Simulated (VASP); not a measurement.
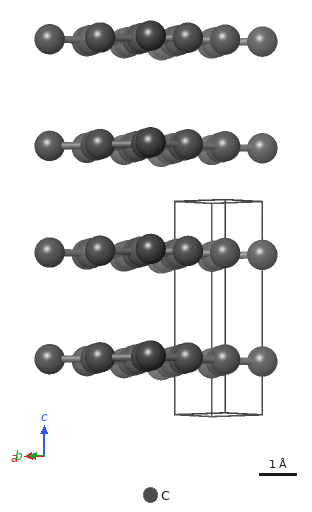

Crystalline C (set up in P6_3/mmc), before the relaxation. The picture is a ball-and-stick view of the cell of the calculation, repeated 2 × 3 × 2 with one cell outlined, seen from a free direction.

The run lets cell and atoms move.

Theory: VASP, Kohn-Sham DFT of a periodic cell, PBE with D3(BJ), VASP PAW PBE potentials, recommended.

Input file:
```
ALGO = Normal
EDIFF = 1E-7
EDIFFG = -0.002
ENCUT = 250
GGA = PE
IBRION = 2
ISIF = 3
ISMEAR = 0
IVDW = 12
LASPH = T
LCHARG = F
LREAL = F
LWAVE = F
NELM = 80
NSW = 80
PREC = Accurate
SIGMA = 0.02
```

Launched with:
```bash
cat potpaw_PBE.64/C/POTCAR > POTCAR
mpirun -np 1 vasp_std > vasp.out
```

The structure:
```xyz
4
Lattice="2.4230 0.0000 0.0000 -1.2115 2.0984 0.0000 0.0000 0.0000 5.8705" Properties=species:S:1:pos:R:3 pbc="T T T"
C     0.0000    0.0000    1.4676
C     0.0000    0.0000    4.4029
C     0.0000    1.3989    1.4676
C     1.2115    0.6995    4.4029
```

### What does the optimiser find from here?

Over 11 geometry steps the energy falls by 0.376 eV per cell of the calculation. All forces vanish by symmetry, so only the cell relaxes. The pressure goes from −23.18 to 0.00 GPa. No atom moves by more than 0.005 Å relative to the cell. The drawn cell changes as follows: a = b 2.423 → 2.407 Å (−0.7 %), c 5.871 → 5.303 Å (−9.7 %); the volume changes by −10.8 %. Among the contacts that change: C–C 1.399 → 1.390 Å. The space group stays P6_3/mmc (No. 194). The volume changes by over a tenth within one run on a fixed set of plane waves, so the end point should be relaxed again from the new cell.

History of the run:

```csv
step,"E − E(0), meV/atom","pressure, GPa","volume, Å³/atom"
0,0.00,-23.18,7.462
1,-10.55,43.16,6.351
2,-53.51,9.39,6.861
3,-90.52,-0.21,6.560
4,-94.00,1.40,6.628
5,-93.98,1.48,6.623
6,-94.03,-1.41,6.667
7,-94.10,-0.18,6.648
8,-94.11,-0.08,6.654
9,-94.11,-0.08,6.654
10,-94.11,0.09,6.651
11,-94.11,0.00,6.653
```

The end point in the same view:

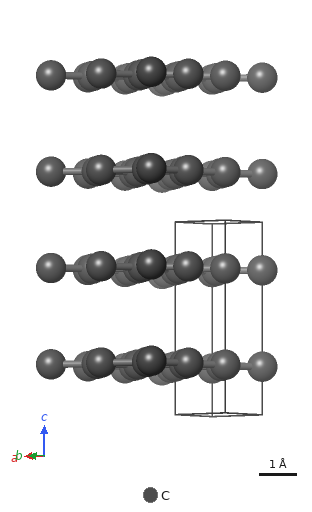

The PBE+D3(BJ) cell relaxation behind this (4 atoms in its input) took 40 s (wall time) on one MPI rank of Intel Xeon Platinum 8488C (Sapphire Rapids). The host was shared with other jobs.

Checking the settings:

There is a fault in the input of the VASP run above. ENCUT = 250 eV lies below the default cutoff (ENMAX) of the C potential. An incomplete basis shows most in the stress, where it acts as a false pressure (Pulay stress), and so also in a relaxed cell. The usual choice for stresses is about 1.3 times the largest ENMAX.

So the calculation was run again with this line in the INCAR, and nothing else changed:

```
ENCUT = 520
```

|  | first run | second run |
| --- | --- | --- |
| relaxed volume per atom (Å³) | 6.65 | 8.66 |
| relaxed length of the first cell vector (Å) | 2.407 | 2.466 |
| relaxed length of the third cell vector (Å) | 5.303 | 6.580 |

With the change the relaxed volume per atom grows by 2.01 Å³ (30 %). As far as this setting goes, the second run's values are the better ones. But the second run ends far from its input cell, whose plane waves it kept, so it should be relaxed again from there. The other settings and the input cell are as before, and weren't tested. The table's cell vectors are those of the input file, which needn't be the axes named or drawn above.

Both runs used VASP 6.6.1, the later one in a build with local bug fixes that don't change this comparison. The second took 84 s on one core of an Intel Xeon 6975P-C, on a shared host.
